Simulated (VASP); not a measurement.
AlN: geometry relaxation (part 1 of 3)

System: AlN (P6₃mc, 4 atoms in the cell).
Method: Kohn-Sham DFT of a periodic cell, PBE, VASP PAW PBE potentials, recommended, no spin polarisation (VASP 6.6.1).

The structure derives from an entry of the Crystallography Open Database.

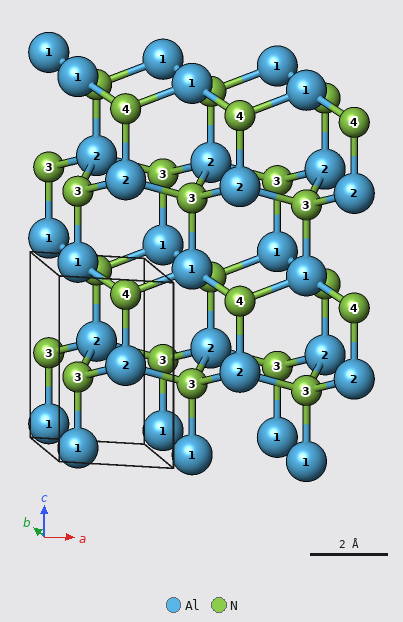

Fig. 1: The structure as given in the input (ball-and-stick view of the cell of the calculation, repeated 3 × 2 × 2, seen slightly off an axis; atoms are numbered from 1 in the order of the input). An atom can appear more than once, as a periodic image. Near neighbours in the periodic cell (some may lie outside the picture): Al has 4 N at 1.88 to 1.89 Å; N has 4 Al at 1.88 to 1.89 Å.

**INCAR**
```
SYSTEM = AlN
PREC = Accurate
ENCUT = 350
EDIFF = 1E-7
ISMEAR = 0
SIGMA = 0.02
LREAL = .FALSE.
LASPH = .TRUE.
NELM = 80
ALGO = Fast
ISIF = 3
LWAVE = .FALSE.
LCHARG = .FALSE.
GGA = PE
IBRION = 2
NSW = 80
EDIFFG = -0.002
```

**KPOINTS**
```
regular mesh
0
G
  12 12 6
  0 0 0
```

**POSCAR**
```
AlN                                     
1.0
    3.0884322157      0.0000000000      0.0000000000
   -1.5442161079      2.6746607547     -0.0000000000
   -0.0000000000      0.0000000000      4.9384843350
  Al              N             
     2     2
Direct
     0.3333333300000021    0.6666666699999979    0.9988313407911358
     0.6666666699999979    0.3333333300000021    0.4988313407911359
     0.3333333300000021    0.6666666699999979    0.3811686592088667
     0.6666666699999979    0.3333333300000021    0.8811686592088668
```

Machine: 1 thread of AMD EPYC (Zen 3), 1656 GiB of memory available, shared host.

Launched with:
```bash
cat potpaw_PBE.64/Al/POTCAR potpaw_PBE.64/N/POTCAR > POTCAR
mpirun -np 1 vasp_std > vasp.out
```

**OSZICAR**
```
N       E                     dE             d eps       ncg     rms          rms(c)
DAV:   1     0.336493119573E+02    0.33649E+02   -0.61155E+03  1856   0.866E+02
DAV:   2    -0.315165041768E+02   -0.65166E+02   -0.60457E+02  2600   0.187E+02
DAV:   3    -0.343382243151E+02   -0.28217E+01   -0.28098E+01  2384   0.412E+01
DAV:   4    -0.343572217323E+02   -0.18997E-01   -0.18994E-01  2064   0.398E+00
DAV:   5    -0.343574700962E+02   -0.24836E-03   -0.24835E-03  2324   0.453E-01    0.120E+01
RMM:   6    -0.296460277262E+02    0.47114E+01   -0.14610E+01  1824   0.250E+01    0.432E+00
RMM:   7    -0.297099777163E+02   -0.63950E-01   -0.15145E+00  1824   0.871E+00    0.312E+00
RMM:   8    -0.297068643606E+02    0.31134E-02   -0.15611E-01  1824   0.372E+00    0.608E-01
RMM:   9    -0.296975443779E+02    0.93200E-02   -0.22770E-02  1824   0.109E+00    0.332E-01
RMM:  10    -0.296974430561E+02    0.10132E-03   -0.55996E-03  1824   0.536E-01    0.221E-01
RMM:  11    -0.296983866334E+02   -0.94358E-03   -0.97641E-04  1824   0.266E-01    0.156E-01
RMM:  12    -0.296977976065E+02    0.58903E-03   -0.20139E-03  1824   0.279E-01    0.315E-02
RMM:  13    -0.296978165489E+02   -0.18942E-04   -0.23178E-04  1824   0.119E-01    0.212E-02
RMM:  14    -0.296978212248E+02   -0.46759E-05   -0.48184E-05  1824   0.453E-02    0.907E-03
RMM:  15    -0.296978231979E+02   -0.19731E-05   -0.18130E-05  1824   0.287E-02    0.296E-03
RMM:  16    -0.296978232665E+02   -0.68633E-07   -0.27026E-06  1755   0.102E-02    0.206E-03
RMM:  17    -0.296978232310E+02    0.35460E-07   -0.76349E-07  1638   0.569E-03
   1 F= -.29697823E+02 E0= -.29697823E+02  d E =-.296978E+02
       N       E                     dE             d eps       ncg     rms          rms(c)
DAV:   1    -0.297004103288E+02   -0.25871E-02   -0.63937E-02  2248   0.243E+00    0.368E-01
RMM:   2    -0.296974406365E+02    0.29697E-02   -0.94587E-03  1824   0.695E-01    0.924E-02
RMM:   3    -0.296974635227E+02   -0.22886E-04   -0.12388E-03  1824   0.280E-01    0.337E-02
RMM:   4    -0.296974409944E+02    0.22528E-04   -0.77574E-05  1824   0.839E-02    0.157E-02
RMM:   5    -0.296974407985E+02    0.19583E-06   -0.15940E-05  1824   0.350E-02    0.819E-03
RMM:   6    -0.296974405941E+02    0.20437E-06   -0.14826E-05  1824   0.266E-02    0.665E-03
RMM:   7    -0.296974403437E+02    0.25046E-06   -0.11570E-06  1834   0.979E-03    0.337E-03
RMM:   8    -0.296974399268E+02    0.41684E-06   -0.15665E-06  1823   0.882E-03    0.858E-04
RMM:   9    -0.296974399311E+02   -0.42991E-08   -0.86054E-08  1196   0.295E-03
   2 F= -.29697440E+02 E0= -.29697440E+02  d E =0.383300E-03
       N       E                     dE             d eps       ncg     rms          rms(c)
DAV:   1    -0.296992562525E+02   -0.18163E-02   -0.21382E-02  2116   0.140E+00    0.213E-01
RMM:   2    -0.296982588574E+02    0.99740E-03   -0.32112E-03  1824   0.404E-01    0.534E-02
RMM:   3    -0.296982640837E+02   -0.52263E-05   -0.40403E-04  1824   0.160E-01    0.195E-02
RMM:   4    -0.296982553706E+02    0.87132E-05   -0.24925E-05  1824   0.478E-02    0.900E-03
RMM:   5    -0.296982541468E+02    0.12237E-05   -0.52585E-06  1824   0.201E-02    0.473E-03
RMM:   6    -0.296982538861E+02    0.26070E-06   -0.43231E-06  1824   0.144E-02    0.352E-03
RMM:   7    -0.296982537222E+02    0.16396E-06   -0.36432E-07  1450   0.556E-03    0.206E-03
RMM:   8    -0.296982536818E+02    0.40347E-07   -0.50974E-07  1654   0.506E-03
   3 F= -.29698254E+02 E0= -.29698254E+02  d E =-.430451E-03
       N       E                     dE             d eps       ncg     rms          rms(c)
DAV:   1    -0.296982538650E+02   -0.14285E-06   -0.48502E-06  2168   0.213E-02    0.334E-03
RMM:   2    -0.296982535459E+02    0.31910E-06   -0.84437E-07  1745   0.649E-03    0.711E-04
RMM:   3    -0.296982535186E+02    0.27288E-07   -0.96497E-08  1021   0.255E-03
   4 F= -.29698254E+02 E0= -.29698254E+02  d E =-.430288E-03
       N       E                     dE             d eps       ncg     rms          rms(c)
DAV:   1    -0.296982563325E+02   -0.27866E-05   -0.11529E-04  1848   0.101E-01    0.572E-03
RMM:   2    -0.296982555893E+02    0.74323E-06   -0.88188E-07  1824   0.882E-03    0.321E-03
RMM:   3    -0.296982552528E+02    0.33650E-06   -0.57941E-07  1813   0.608E-03    0.206E-04
RMM:   4    -0.296982552557E+02   -0.28961E-08   -0.48331E-08  1169   0.198E-03
   5 F= -.29698255E+02 E0= -.29698255E+02  d E =-.173704E-05
       N       E                     dE             d eps       ncg     rms          rms(c)
DAV:   1    -0.296982557656E+02   -0.51280E-06   -0.33526E-05  2072   0.548E-02    0.306E-03
RMM:   2    -0.296982555414E+02    0.22417E-06   -0.26245E-07  1305   0.479E-03    0.171E-03
RMM:   3    -0.296982554495E+02    0.91929E-07   -0.15546E-07  1130   0.314E-03
   6 F= -.29698255E+02 E0= -.29698255E+02  d E =-.193085E-05
       N       E                     dE             d eps       ncg     rms          rms(c)
DAV:   1    -0.296982559616E+02   -0.42022E-06   -0.17889E-04  1832   0.124E-01    0.525E-03
RMM:   2    -0.296982556229E+02    0.33876E-06   -0.35926E-06  1824   0.163E-02    0.217E-03
RMM:   3    -0.296982556517E+02   -0.28857E-07   -0.72224E-07  1810   0.709E-03
   7 F= -.29698256E+02 E0= -.29698256E+02  d E =-.202251E-06
```

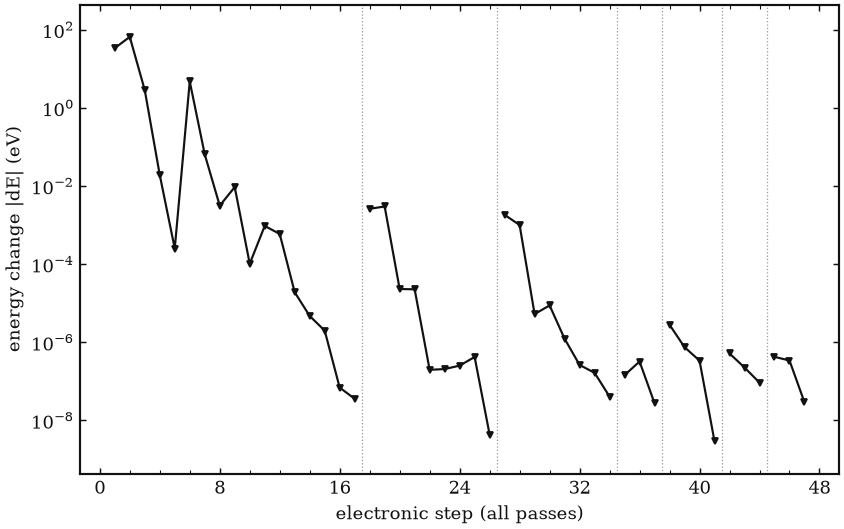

Fig. 2: Convergence of the self-consistent field: energy change |dE| against the electronic step. Each stretch between dotted lines is the SCF of one geometry step of a relaxation. The 7 ionic steps take 3 to 17 electronic steps each. The density is held fixed in the first few steps, and dE rises again when its update begins.

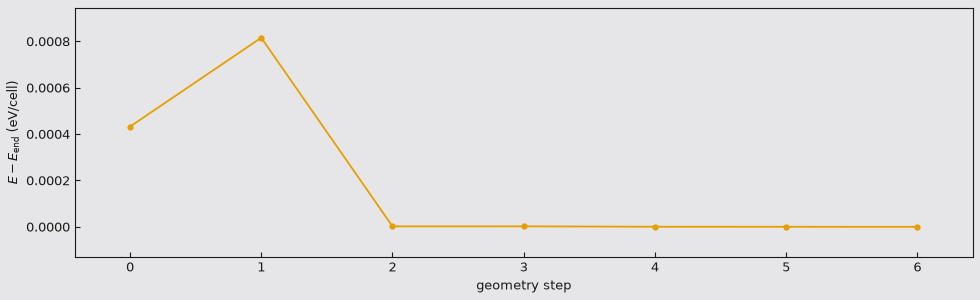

Fig. 3: Progress of the relaxation, step by step (steps are counted from 0). Over 6 geometry steps the energy falls by 0.4 meV per cell of the calculation. Largest force component: 0.00018 eV/Å at the start, 0.0015 eV/Å at the end. The atoms keep their places relative to the cell (all moves are under 0.005 Å). The volume changes by −0.4 %, with a = b 3.088 → 3.085 Å (−0.1 %), c 4.938 → 4.931 Å (−0.1 %). The space group stays P6_3mc (No. 186). (Atoms are counted from 1 in the order of the input.)

**Parts of OUTCAR**
```
SYSTEM = AlN
   PREC = Accurate
   ENCUT = 350
   EDIFF = 1E-7
   ISMEAR = 0
   LREAL = .FALSE.
   LASPH = .TRUE.
   NELM = 80
   ISIF = 3
   GGA = PE
   IBRION = 2
   NSW = 80
   EDIFFG = -0.002

 ion  position               nearest neighbor table
   1  0.333  0.667  0.999-   4 1.88   4 1.88   4 1.88   3 1.89   2 3.05   2 3.05   2 3.05   2 3.05
                             2 3.05   2 3.05
   2  0.667  0.333  0.499-   3 1.88   3 1.88   3 1.88   4 1.89   1 3.05   1 3.05   1 3.05   1 3.05
                             1 3.05   1 3.05
   3  0.333  0.667  0.381-   2 1.88   2 1.88   2 1.88   1 1.89
   4  0.667  0.333  0.881-   1 1.88   1 1.88   1 1.88   2 1.89

  LATTYP: Found a hexagonal cell.
 ALAT       =     3.0884322157
 C/A-ratio  =     1.5990262988

  Lattice vectors:

 A1 = (   3.0884322157,   0.0000000000,   0.0000000000)
 A2 = (  -1.5442161079,   2.6746607547,   0.0000000000)
 A3 = (   0.0000000000,   0.0000000000,   4.9384843350)

Analysis of symmetry for initial positions (statically):
=====================================================================
 Subroutine PRICEL returns:
 Original cell was already a primitive cell.

 Routine SETGRP: Setting up the symmetry group for a
 hexagonal supercell.

 Subroutine GETGRP returns: Found 12 space group operations
 (whereof  6 operations were pure point group operations)
 out of a pool of 24 trial point group operations.

The static configuration has the point symmetry C_3v.
 The point group associated with its full space group is C_6v.

Analysis of symmetry for dynamics (positions and initial velocities):
=====================================================================
 Subroutine PRICEL returns:
 Original cell was already a primitive cell.

 Routine SETGRP: Setting up the symmetry group for a
 hexagonal supercell.

 Subroutine GETGRP returns: Found 12 space group operations
 (whereof  6 operations were pure point group operations)
 out of a pool of 24 trial point group operations.

The dynamic configuration has the point symmetry C_3v.
 The point group associated with its full space group is C_6v.

 Subroutine INISYM returns: Found 12 space group operations
 (whereof  6 operations are pure point group operations),
 and found     1 'primitive' translations

----------------------------------------------------------------------------------------

                                     Primitive cell

  volume of cell :      40.7944

  direct lattice vectors                    reciprocal lattice vectors
     3.088432216  0.000000000  0.000000000     0.323788877  0.186939596  0.000000000
    -1.544216108  2.674660755  0.000000000     0.000000000  0.373879191  0.000000000
     0.000000000  0.000000000  4.938484335     0.000000000  0.000000000  0.202491277

  length of vectors
     3.088432216  3.088432214  4.938484335     0.373879191  0.373879191  0.202491277

  position of ions in fractional coordinates (direct lattice)
     0.333333330  0.666666670  0.998831341
     0.666666670  0.333333330  0.498831341
     0.333333330  0.666666670  0.381168659
     0.666666670  0.333333330  0.881168659

  ion indices of the primitive-cell ions
   primitive index   ion index
                 1           1
                 2           2
                 3           3
                 4           4

----------------------------------------------------------------------------------------

 KPOINTS: regular mesh

Automatic generation of k-mesh.
 Grid dimensions read from file:
 generate k-points for:   12   12    6

 Generating k-lattice:

  Cartesian coordinates                     Fractional coordinates (reciprocal lattice)
     0.026982406  0.015578300  0.000000000     0.083333333  0.000000000  0.000000000
     0.000000000  0.031156599  0.000000000     0.000000000  0.083333333  0.000000000
     0.000000000  0.000000000  0.033748546     0.000000000  0.000000000  0.166666667

  Length of vectors
     0.031156599  0.031156599  0.033748546

  Shift w.r.t. Gamma in fractional coordinates (k-lattice)
     0.000000000  0.000000000  0.000000000

 Subroutine IBZKPT returns following result:
 ===========================================

 Found     76 irreducible k-points:

 Following reciprocal coordinates:
            Coordinates               Weight
  0.000000  0.000000  0.000000      1.000000
  0.083333  0.000000  0.000000      6.000000
  0.166667 -0.000000  0.000000      6.000000
  0.250000  0.000000  0.000000      6.000000
  0.333333 -0.000000  0.000000      6.000000
  0.416667 -0.000000  0.000000      6.000000
  0.500000  0.000000  0.000000      3.000000
  0.083333  0.083333  0.000000      6.000000
  0.166667  0.083333  0.000000     12.000000
  0.250000  0.083333  0.000000     12.000000
  0.333333  0.083333  0.000000     12.000000
  0.416667  0.083333  0.000000     12.000000
  0.166667  0.166667  0.000000      6.000000
  0.250000  0.166667  0.000000     12.000000
  0.333333  0.166667  0.000000     12.000000
  0.416667  0.166667  0.000000      6.000000
  0.250000  0.250000  0.000000      6.000000
  0.333333  0.250000  0.000000     12.000000
  0.333333  0.333333  0.000000      2.000000
  0.000000  0.000000  0.166667      2.000000
  0.083333  0.000000  0.166667     12.000000
  0.166667 -0.000000  0.166667     12.000000
  0.250000  0.000000  0.166667     12.000000
  0.333333 -0.000000  0.166667     12.000000
 [... further k-points ...]
   k-points           NKPTS =     76   k-points in BZ     NKDIM =     76   number of bands    NBANDS=     12
   number of dos      NEDOS =    301   number of ions     NIONS =      4
   total plane-waves  NPLWV =  12000
   dimension x,y,z NGX =    20 NGY =   20 NGZ =   30
   dimension x,y,z NGXF=    40 NGYF=   40 NGZF=   60
   ions per type =               2   2
   NGX,Y,Z   is equivalent  to a cutoff of  10.77, 10.77, 10.10 a.u.
   NGXF,Y,Z  is equivalent  to a cutoff of  21.53, 21.53, 20.20 a.u.
 SYSTEM =  AlN
   PREC   = accura    normal or accurate (medium, high low for compatibility)
   ISTART =      0    job   : 0-new  1-cont  2-samecut
   ICHARG =      2    charge: 1-file 2-atom 10-const
   ISPIN  =      1    spin polarized calculation?
   LNONCOLLINEAR =      F non collinear calculations
   LSORBIT =      F    spin-orbit coupling
   LASPH  =      T    aspherical Exc in radial PAW
   ENCUT  =  350.0 eV  25.72 Ry    5.07 a.u.   4.71  4.71  7.53*2*pi/ulx,y,z
   NELM   =     80;   NELMIN=  2; NELMDL= -5     # of ELM steps
   EDIFF  = 0.1E-06   stopping-criterion for ELM
   LREAL  =      F    real-space projection
   EDIFFG = -.2E-02   stopping-criterion for IOM
   NSW    =     80    number of steps for IOM
   IBRION =      2    ionic relax: 0-MD 1-quasi-New 2-CG
   NFREE  =      1    steps in history (QN), initial steepest desc. (CG)
   ISIF   =      3    stress and relaxation
   ISYM   =      2    0-nonsym 1-usesym 2-fastsym
   POTIM  = 0.5000    time-step for ionic-motion
   TEBEG  =    0.0;   TEEND  =   0.0 temperature during run
   PSTRESS=    0.0 pullay stress
   NELECT =      16.0000    total number of electrons
   NUPDOWN=      -1.0000    fix difference up-down
   EMIN   =  10.00;   EMAX   =-10.00  energy-range for DOS
   EFERMI =   0.00;   METHOD = LEGACY
   ISMEAR =     0;   SIGMA  =   0.02  broadening in eV -4-tet -1-fermi 0-gaus
   EFERMI_NEDOS =   21; number of points for ismear=-14 and -15
   IALGO  =     68    algorithm
   IMIX   =      4    mixing-type and parameters
     AMIX     =   0.40;   BMIX     =  1.00
     AMIX_MAG =   1.60;   BMIX_MAG =  1.00
  volume/ion in A,a.u.               =      10.20        68.82
  Fermi-wavevector in a.u.,A,eV,Ry     =   1.198344  2.264541 19.538337  1.436027
  Thomas-Fermi vector in A             =   2.334235
   LORBIT       =      0    0 simple, 1 ext, 2 COOP (PROOUT), +10 PAW based schemes
   GGA     = PE    functional components
   LHFCALC =     F    Hartree Fock is set to
   AEXX    =    0.0000 exact exchange contribution
   IVDW    =     0    specifies the selected vdW correction
   LEPSILON=     F    determine dielectric tensor
   LRPA    =     F    only Hartree local field effects (RPA)
 conjugate gradient relaxation of ions
 non-spin polarized calculation
 RMM-DIIS sequential band-by-band and
 Gauss-broadening in eV      SIGMA  =   0.02
  energy-cutoff  :      350.00
  volume of cell :       40.79
 maximum number of plane-waves:       628
 NGX is ok and might be reduce to    20
   NGX =  9   NGY =  9   NGZ = 15

--------------------------------------- Ionic step        1  -------------------------------------------

 number of electron      16.0000001 magnetization

 Free energy of the ion-electron system (eV)
  ---------------------------------------------------
  ext. energy  EPLUGINS =         0.00000000
  ---------------------------------------------------
  free energy    TOTEN  =       -29.69782323 eV

  energy without entropy =      -29.69782323  energy(sigma->0) =      -29.69782323

------------------------ aborting loop because EDIFF is reached ----------------------------------------

  FORCE on cell =-STRESS in cart. coord.  units (eV):
  Direction    XX          YY          ZZ          XY          YZ          ZX
  --------------------------------------------------------------------------------------
  -------------------------------------------------------------------------------------
  Total       -0.2345426     -0.2345426     -0.2424608      0.0000000      0.0000000     -0.0000000
  in kB       -9.2115334     -9.2115334     -9.5225164      0.0000000      0.0000000     -0.0000000
  external PRESSURE =      -9.3151944 kB  Pullay stress =       0.0000000 kB

 VOLUME and BASIS-vectors are now :
 -----------------------------------------------------------------------------
  energy-cutoff  :      350.00
  volume of cell :       40.79
      direct lattice vectors                 reciprocal lattice vectors
     3.088432216  0.000000000  0.000000000     0.323788877  0.186939596  0.000000000
    -1.544216108  2.674660755  0.000000000     0.000000000  0.373879191  0.000000000
     0.000000000  0.000000000  4.938484335     0.000000000  0.000000000  0.202491277

 POSITION                                       TOTAL-FORCE (eV/Angst)
 -----------------------------------------------------------------------------------
     -0.00000      1.78311      4.93271        -0.000000      0.000000      0.000185
      1.54422      0.89155      2.46347         0.000000     -0.000000      0.000185
     -0.00000      1.78311      1.88240        -0.000000      0.000000     -0.000185
      1.54422      0.89155      4.35164         0.000000     -0.000000     -0.000185
 -----------------------------------------------------------------------------------
    total drift:                               -0.000009      0.000005     -0.000648
```

(Continued in part 2 of 3.)

The PBE cell relaxation behind this (4 atoms in its input) took 53 s on one MPI rank of AMD EPYC 7R13 (Zen 3). The machine was shared, so the time is rough.

Follow-up:

There is a fault in the input of the VASP run above. ENCUT = 350 eV lies below the default cutoff (ENMAX) of the N potential. An incomplete basis shows most in the stress, where it acts as a false pressure (Pulay stress), and so also in a relaxed cell. The usual choice for stresses is about 1.3 times the largest ENMAX.

The run was repeated with this line in the INCAR, all else as before:

```
ENCUT = 520
```

|  | first run | second run |
| --- | --- | --- |
| relaxed volume per atom (Å³) | 10.16 | 10.63 |
| relaxed length of the first cell vector (Å) | 3.085 | 3.129 |
| relaxed length of the third cell vector (Å) | 4.931 | 5.016 |
| gap on the k mesh (eV) | 4.41 | 4.05 |

With the change the relaxed volume per atom grows by 0.47 Å³ (4.6 %) and the gap falls by 0.36 eV. As far as this setting goes, the second run's values are the better ones. The other settings and the input cell are as before, and weren't tested.

Both runs used VASP 6.6.1, the later one in a build with local bug fixes that don't change this comparison. The second took 74 s on one core of an Intel Xeon 6975P-C, on a shared host.
